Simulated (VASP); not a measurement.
**Sn: geometry relaxation (part 3 of 3)**

Continued. System: Sn (Fd-3m, 2 atoms in the cell). Method: Kohn-Sham DFT of a periodic cell, PBE, VASP PAW PBE potentials, recommended, no spin polarisation (VASP 6.6.1); cutoff 200 eV, 8×8×8 k-mesh, Gaussian smearing of 0.02 eV. The structure derives from an entry of the Crystallography Open Database.

Geometry of the input (Å; fractional positions):
```
-0.0000  3.1502  3.1502
3.1502  0.0000  3.1502
3.1502  3.1502  0.0000
Sn 0.0000  0.0000  0.0000
Sn 0.2500  0.2500  0.2500
```

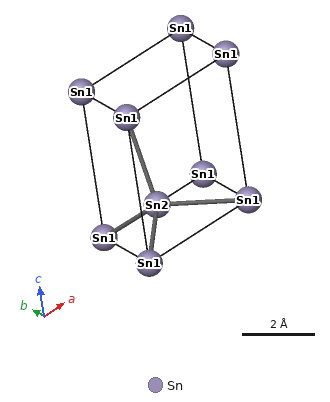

**Figure 1.** The geometry at step 9, counting from 0 (ball-and-stick view of the cell of the calculation, seen slightly off an axis; atoms are numbered from 1 in the order of the input).

Parts of OUTCAR, continued:
```
  energy  without entropy=       -7.2427169905  energy(sigma->0) =       -7.24271699

[... ionic steps 4 to 15 ...]

--------------------------------------- Ionic step       16  -------------------------------------------

 number of electron      27.9999927 magnetization

------------------------ aborting loop because EDIFF is reached ----------------------------------------

  FORCE on cell =-STRESS in cart. coord.  units (eV):
  Direction    XX          YY          ZZ          XY          YZ          ZX
  --------------------------------------------------------------------------------------
  -------------------------------------------------------------------------------------
  Total       -0.0071925     -0.0071925     -0.0071925      0.0000000      0.0000000     -0.0000000
  in kB       -0.1928244     -0.1928244     -0.1928244      0.0000000      0.0000000     -0.0000000
  external PRESSURE =      -0.1928244 kB  Pullay stress =       0.0000000 kB

 VOLUME and BASIS-vectors are now :
 -----------------------------------------------------------------------------
  energy-cutoff  :      200.00
  volume of cell :       59.76
      direct lattice vectors                 reciprocal lattice vectors
     0.000000000  3.103129636  3.103129636    -0.161127655  0.161127655  0.161127655
     3.103129636 -0.000000000  3.103129636     0.161127655 -0.161127655  0.161127655
     3.103129636  3.103129636 -0.000000000     0.161127655  0.161127655 -0.161127655

 POSITION                                       TOTAL-FORCE (eV/Angst)
 -----------------------------------------------------------------------------------
      0.00000      0.00000      0.00000         0.000000      0.000000      0.000000
      1.55156      1.55156      1.55156        -0.000000     -0.000000     -0.000000
 -----------------------------------------------------------------------------------
    total drift:                               -0.000000      0.000000      0.000000

  FREE ENERGIE OF THE ION-ELECTRON SYSTEM (eV)
  ---------------------------------------------------
  free  energy   TOTEN  =        -7.2429270019 eV

  energy  without entropy=       -7.2429270019  energy(sigma->0) =       -7.24292700

--------------------------------------- Ionic step       17  -------------------------------------------

 number of electron      27.9999927 magnetization

------------------------ aborting loop because EDIFF is reached ----------------------------------------

  FORCE on cell =-STRESS in cart. coord.  units (eV):
  Direction    XX          YY          ZZ          XY          YZ          ZX
  --------------------------------------------------------------------------------------
  -------------------------------------------------------------------------------------
  Total        0.0165868      0.0165868      0.0165868      0.0000000      0.0000000     -0.0000000
  in kB        0.4448215      0.4448215      0.4448215      0.0000000      0.0000000     -0.0000000
  external PRESSURE =       0.4448215 kB  Pullay stress =       0.0000000 kB

 VOLUME and BASIS-vectors are now :
 -----------------------------------------------------------------------------
  energy-cutoff  :      200.00
  volume of cell :       59.74
      direct lattice vectors                 reciprocal lattice vectors
     0.000000000  3.102791762  3.102791762    -0.161145200  0.161145200  0.161145200
     3.102791762  0.000000000  3.102791762     0.161145200 -0.161145200  0.161145200
     3.102791762  3.102791762 -0.000000000     0.161145200  0.161145200 -0.161145200

 POSITION                                       TOTAL-FORCE (eV/Angst)
 -----------------------------------------------------------------------------------
      0.00000      0.00000      0.00000         0.000000      0.000000      0.000000
      1.55140      1.55140      1.55140        -0.000000     -0.000000     -0.000000
 -----------------------------------------------------------------------------------
    total drift:                               -0.000000      0.000000      0.000000

  FREE ENERGIE OF THE ION-ELECTRON SYSTEM (eV)
  ---------------------------------------------------
  free  energy   TOTEN  =        -7.2429270534 eV

  energy  without entropy=       -7.2429270534  energy(sigma->0) =       -7.24292705

--------------------------------------- Ionic step       18  -------------------------------------------

 number of electron      27.9999927 magnetization

 Free energy of the ion-electron system (eV)
  ---------------------------------------------------
  ext. energy  EPLUGINS =         0.00000000
  ---------------------------------------------------
  free energy    TOTEN  =        -7.24292784 eV

  energy without entropy =       -7.24292784  energy(sigma->0) =       -7.24292784

 E-fermi :   7.3615     XC(G=0):  -9.4771

 val. band max:        7.2670806030   @ k =   0.0000   0.0000   0.0000
 cond. band min:       7.4561381012   @ k =   0.5000   0.0000   0.0000
 fundamental gap:      0.1890574982
 Fermi energy:         7.3615436542

 k-point     1 :       0.0000    0.0000    0.0000
  band No.  band energies     occupation
      1     -14.8814      2.00000
      2     -14.8814      2.00000
      3     -14.8814      2.00000
      4     -14.8352      2.00000
      5     -14.8352      2.00000
      6     -14.4014      2.00000
      7     -14.4014      2.00000
      8     -14.4014      2.00000
      9     -14.3581      2.00000
     10     -14.3581      2.00000
     11      -4.4091      2.00000
     12       7.2671      2.00000
     13       7.2671      2.00000
     14       7.2671      2.00000
     15       7.4991      0.00000
     16       9.3371      0.00000
     17       9.3371      0.00000
     18       9.3371      0.00000

 k-point     2 :       0.1250    0.0000    0.0000
  band No.  band energies     occupation
      1     -14.8900      2.00000
      2     -14.8900      2.00000
      3     -14.8657      2.00000
      4     -14.7949      2.00000
      5     -14.7949      2.00000
      6     -14.4092      2.00000
      7     -14.4092      2.00000
      8     -14.3976      2.00000
      9     -14.3303      2.00000
     10     -14.3303      2.00000
     11      -4.2357      2.00000
     12       5.1583      2.00000
     13       6.9153      2.00000
     14       6.9153      2.00000
     15       8.1969      0.00000
     16       9.7733      0.00000
     17       9.7733      0.00000
     18      10.3372      0.00000

 k-point     3 :       0.2500    0.0000    0.0000
  band No.  band energies     occupation
      1     -14.9261      2.00000
      2     -14.9261      2.00000
      3     -14.8830      2.00000
      4     -14.7548      2.00000
      5     -14.7548      2.00000
      6     -14.4331      2.00000
      7     -14.4331      2.00000
      8     -14.4097      2.00000
      9     -14.3166      2.00000
     10     -14.3166      2.00000
     11      -3.7314      2.00000
     12       2.9596      2.00000
     13       6.3613      2.00000
     14       6.3613      2.00000
     15       7.8491      0.00000
     16      10.3524      0.00000
     17      10.3524      0.00000
     18      12.2503      0.00000

 k-point     4 :       0.3750    0.0000    0.0000
  band No.  band energies     occupation
      1     -14.9436      2.00000
      2     -14.9436      2.00000
      3     -14.8752      2.00000
      4     -14.7424      2.00000
      5     -14.7424      2.00000
      6     -14.4541      2.00000
      7     -14.4541      2.00000
      8     -14.4322      2.00000
      9     -14.3147      2.00000
     10     -14.3147      2.00000
     11      -2.9879      2.00000
     12       1.1491      2.00000
     13       5.9723      2.00000
     14       5.9723      2.00000
     15       7.5575      0.00000
     16      10.4751      0.00000
     17      10.4751      0.00000
     18      12.8633      0.00000

 k-point     5 :       0.5000    0.0000    0.0000
  band No.  band energies     occupation
      1     -14.9595      2.00000
      2     -14.9595      2.00000
      3     -14.8534      2.00000
      4     -14.7346      2.00000
      5     -14.7345      2.00000
      6     -14.4620      2.00000
      7     -14.4620      2.00000
      8     -14.4403      2.00000
      9     -14.3130      2.00000
     10     -14.3130      2.00000
     11      -2.4877      2.00000
     12       0.2868      2.00000
     13       5.8368      2.00000
     14       5.8368      2.00000
     15       7.4561      0.00000
     16      10.4420      0.00000
     17      10.4420      0.00000
     18      12.6843      0.00000

 [... the levels of 18 k-points are left out ...]

 k-point    24 :      -0.3750    0.2500    0.1250
  band No.  band energies     occupation
      1     -14.9793      2.00000
      2     -14.9575      2.00000
      3     -14.7858      2.00000
      4     -14.6865      2.00000
      5     -14.6612      2.00000
      6     -14.5585      2.00000
      7     -14.5012      2.00000
      8     -14.4641      2.00000
      9     -14.2828      2.00000
     10     -14.2594      2.00000
     11      -2.0208      2.00000
     12       0.2694      2.00000
     13       3.7334      2.00000
     14       4.9855      2.00000
     15       9.3502      0.00000
     16      10.0755      0.00000
     17      12.2876      0.00000
     18      13.1835      0.00000

 [... further k-points ...]

------------------------ aborting loop because EDIFF is reached ----------------------------------------

  FORCE on cell =-STRESS in cart. coord.  units (eV):
  Direction    XX          YY          ZZ          XY          YZ          ZX
  --------------------------------------------------------------------------------------
  -------------------------------------------------------------------------------------
  Total       -0.0039643     -0.0039643     -0.0039643      0.0000000     -0.0000000      0.0000000
  in kB       -0.1062885     -0.1062885     -0.1062885      0.0000000     -0.0000000      0.0000000
  external PRESSURE =      -0.1062885 kB  Pullay stress =       0.0000000 kB

 VOLUME and BASIS-vectors are now :
 -----------------------------------------------------------------------------
  energy-cutoff  :      200.00
  volume of cell :       59.76
      direct lattice vectors                 reciprocal lattice vectors
     0.000000000  3.103027440  3.103027440    -0.161132961  0.161132961  0.161132961
     3.103027440 -0.000000000  3.103027440     0.161132961 -0.161132961  0.161132961
     3.103027440  3.103027440 -0.000000000     0.161132961  0.161132961 -0.161132961

 POSITION                                       TOTAL-FORCE (eV/Angst)
 -----------------------------------------------------------------------------------
      0.00000      0.00000      0.00000         0.000000      0.000000      0.000000
      1.55151      1.55151      1.55151        -0.000000     -0.000000     -0.000000
 -----------------------------------------------------------------------------------
    total drift:                               -0.000000      0.000000      0.000000

  FREE ENERGIE OF THE ION-ELECTRON SYSTEM (eV)
  ---------------------------------------------------
  free  energy   TOTEN  =        -7.2429278384 eV

  energy  without entropy=       -7.2429278384  energy(sigma->0) =       -7.24292784

 reached required accuracy - stopping structural energy minimisation
```

CONTCAR:
```
Sn
   1.00000000000000
     0.0000000000000000    3.1030274397706319    3.1030274397706319
     3.1030274397706319   -0.0000000000000000    3.1030274397706319
     3.1030274397706319    3.1030274397706319   -0.0000000000000000
  Sn
     2
Direct
     0.0000000000000000    0.0000000000000000    0.0000000000000000
     0.2500000000000000    0.2500000000000000    0.2500000000000000

  0.00000000E+00  0.00000000E+00  0.00000000E+00
  0.00000000E+00  0.00000000E+00  0.00000000E+00
```

Trajectory as extended XYZ (Å, eV, eV/Å), 18 frames, from step=0 to step=17:
```
2
Lattice="0.0000 3.1502 3.1502 3.1502 0.0000 3.1502 3.1502 3.1502 0.0000" Properties=species:S:1:pos:R:3:forces:R:3 step=0 energy=-7.17164
Sn    0.0000    0.0000    0.0000    0.0000   0.0000   0.0000
Sn    1.5751    1.5751    1.5751    0.0000   0.0000   0.0000
2
Lattice="-0.0000 2.9075 2.9075 2.9075 0.0000 2.9075 2.9075 2.9075 -0.0000" Properties=species:S:1:pos:R:3:forces:R:3 step=1 energy=-6.10857
Sn    0.0000    0.0000    0.0000    0.0000   0.0000   0.0000
Sn    1.4538    1.4538    1.4538    0.0000   0.0000   0.0000
2
Lattice="-0.0000 3.1055 3.1055 3.1055 0.0000 3.1055 3.1055 3.1055 -0.0000" Properties=species:S:1:pos:R:3:forces:R:3 step=2 energy=-7.24272
Sn    0.0000    0.0000    0.0000    0.0000   0.0000   0.0000
Sn    1.5528    1.5528    1.5528    0.0000   0.0000   0.0000
2
Lattice="-0.0000 3.1026 3.1026 3.1026 0.0000 3.1026 3.1026 3.1026 -0.0000" Properties=species:S:1:pos:R:3:forces:R:3 step=3 energy=-7.24292
Sn    0.0000    0.0000    0.0000    0.0000   0.0000   0.0000
Sn    1.5513    1.5513    1.5513    0.0000   0.0000   0.0000
2
Lattice="-0.0000 3.1036 3.1036 3.1036 0.0000 3.1036 3.1036 3.1036 -0.0000" Properties=species:S:1:pos:R:3:forces:R:3 step=4 energy=-7.24292
Sn    0.0000    0.0000    0.0000    0.0000   0.0000   0.0000
Sn    1.5518    1.5518    1.5518    0.0000   0.0000   0.0000
2
Lattice="0.0000 3.1035 3.1035 3.1035 0.0000 3.1035 3.1035 3.1035 -0.0000" Properties=species:S:1:pos:R:3:forces:R:3 step=5 energy=-7.24292
Sn    0.0000    0.0000    0.0000    0.0000   0.0000   0.0000
Sn    1.5518    1.5518    1.5518    0.0000   0.0000   0.0000
2
Lattice="0.0000 3.1035 3.1035 3.1035 -0.0000 3.1035 3.1035 3.1035 -0.0000" Properties=species:S:1:pos:R:3:forces:R:3 step=6 energy=-7.24292
Sn    0.0000    0.0000    0.0000    0.0000   0.0000   0.0000
Sn    1.5517    1.5517    1.5517    0.0000   0.0000   0.0000
2
Lattice="0.0000 3.1035 3.1035 3.1035 -0.0000 3.1035 3.1035 3.1035 -0.0000" Properties=species:S:1:pos:R:3:forces:R:3 step=7 energy=-7.24292
Sn    0.0000    0.0000    0.0000    0.0000   0.0000   0.0000
Sn    1.5517    1.5517    1.5517    0.0000   0.0000   0.0000
2
Lattice="0.0000 3.1035 3.1035 3.1035 -0.0000 3.1035 3.1035 3.1035 -0.0000" Properties=species:S:1:pos:R:3:forces:R:3 step=8 energy=-7.24292
Sn    0.0000    0.0000    0.0000    0.0000   0.0000   0.0000
Sn    1.5517    1.5517    1.5517    0.0000   0.0000   0.0000
2
Lattice="0.0000 3.1035 3.1035 3.1035 -0.0000 3.1035 3.1035 3.1035 -0.0000" Properties=species:S:1:pos:R:3:forces:R:3 step=9 energy=-7.24292
Sn    0.0000    0.0000    0.0000    0.0000   0.0000   0.0000
Sn    1.5517    1.5517    1.5517    0.0000   0.0000   0.0000
2
Lattice="0.0000 3.1035 3.1035 3.1035 -0.0000 3.1035 3.1035 3.1035 -0.0000" Properties=species:S:1:pos:R:3:forces:R:3 step=10 energy=-7.24292
Sn    0.0000    0.0000    0.0000    0.0000   0.0000   0.0000
Sn    1.5517    1.5517    1.5517    0.0000   0.0000   0.0000
2
Lattice="0.0000 3.1034 3.1034 3.1034 -0.0000 3.1034 3.1034 3.1034 -0.0000" Properties=species:S:1:pos:R:3:forces:R:3 step=11 energy=-7.24292
Sn    0.0000    0.0000    0.0000    0.0000   0.0000   0.0000
Sn    1.5517    1.5517    1.5517    0.0000   0.0000   0.0000
2
Lattice="0.0000 3.1034 3.1034 3.1034 -0.0000 3.1034 3.1034 3.1034 -0.0000" Properties=species:S:1:pos:R:3:forces:R:3 step=12 energy=-7.24292
Sn    0.0000    0.0000    0.0000    0.0000   0.0000   0.0000
Sn    1.5517    1.5517    1.5517    0.0000   0.0000   0.0000
2
Lattice="0.0000 3.1034 3.1034 3.1034 -0.0000 3.1034 3.1034 3.1034 -0.0000" Properties=species:S:1:pos:R:3:forces:R:3 step=13 energy=-7.24292
Sn    0.0000    0.0000    0.0000    0.0000   0.0000   0.0000
Sn    1.5517    1.5517    1.5517    0.0000   0.0000   0.0000
2
Lattice="0.0000 3.1033 3.1033 3.1033 -0.0000 3.1033 3.1033 3.1033 -0.0000" Properties=species:S:1:pos:R:3:forces:R:3 step=14 energy=-7.24292
Sn    0.0000    0.0000    0.0000    0.0000   0.0000   0.0000
Sn    1.5516    1.5516    1.5516    0.0000   0.0000   0.0000
2
Lattice="0.0000 3.1031 3.1031 3.1031 -0.0000 3.1031 3.1031 3.1031 -0.0000" Properties=species:S:1:pos:R:3:forces:R:3 step=15 energy=-7.24293
Sn    0.0000    0.0000    0.0000    0.0000   0.0000   0.0000
Sn    1.5516    1.5516    1.5516    0.0000   0.0000   0.0000
2
Lattice="0.0000 3.1028 3.1028 3.1028 0.0000 3.1028 3.1028 3.1028 -0.0000" Properties=species:S:1:pos:R:3:forces:R:3 step=16 energy=-7.24293
Sn    0.0000    0.0000    0.0000    0.0000   0.0000   0.0000
Sn    1.5514    1.5514    1.5514    0.0000   0.0000   0.0000
2
Lattice="0.0000 3.1030 3.1030 3.1030 -0.0000 3.1030 3.1030 3.1030 -0.0000" Properties=species:S:1:pos:R:3:forces:R:3 step=17 energy=-7.24293
Sn    0.0000    0.0000    0.0000    0.0000   0.0000   0.0000
Sn    1.5515    1.5515    1.5515    0.0000   0.0000   0.0000
```

Results in brief:

```tsv
quantity	value
outcome	converged
space group (tolerance 0.01 Å)	Fd-3m (227)
electrons treated	28
free energy	−7.2429 eV
Fermi energy	7.362 eV
gap on the k-point mesh	0.19 eV
pressure	−0.01 GPa
final volume	59.76 Å³
largest force (length of the vector) at the end	under 0.001 eV/Å
final cell	a = 4.388 Å, b = 4.388 Å, c = 4.388 Å, α = 60.00°, β = 60.00°, γ = 60.00°
hardware	1 thread of AMD EPYC (Zen 3), 64 GiB of memory available, shared host
wall time	2.8 min
peak memory	0.1 GiB
```

Follow-up:

A setting needs another look in the VASP run above. ENCUT = 200 eV lies below the default cutoff (ENMAX) of the Sn_d potential. An incomplete basis shows most in the stress, where it acts as a false pressure (Pulay stress), and so also in a relaxed cell. The usual choice for stresses is about 1.3 times the largest ENMAX.

So the calculation was run again with this line in the INCAR, all else as before:

```
ENCUT = 320
```

|  | first run | second run |
| --- | --- | --- |
| relaxed volume per atom (Å³) | 29.88 | 36.57 |
| relaxed length of the first cell vector (Å) | 4.388 | 4.694 |

With the change the relaxed volume per atom grows by 6.69 Å³ (22 %). As far as this setting goes, the second run's values are the better ones. But the second run ends far from its input cell, whose plane waves it kept, so it should be relaxed again from there. The other settings and the input cell are as before, and weren't tested.

Both runs used VASP 6.6.1, the later one in a build with local bug fixes that don't change this comparison. The second took 59 s on one core of an Intel Xeon Platinum 8375C, on a shared host.

Launch command:

```sh
cat potpaw_PBE.64/Sn_d/POTCAR > POTCAR
mpirun -np 1 vasp_std > vasp.out
```
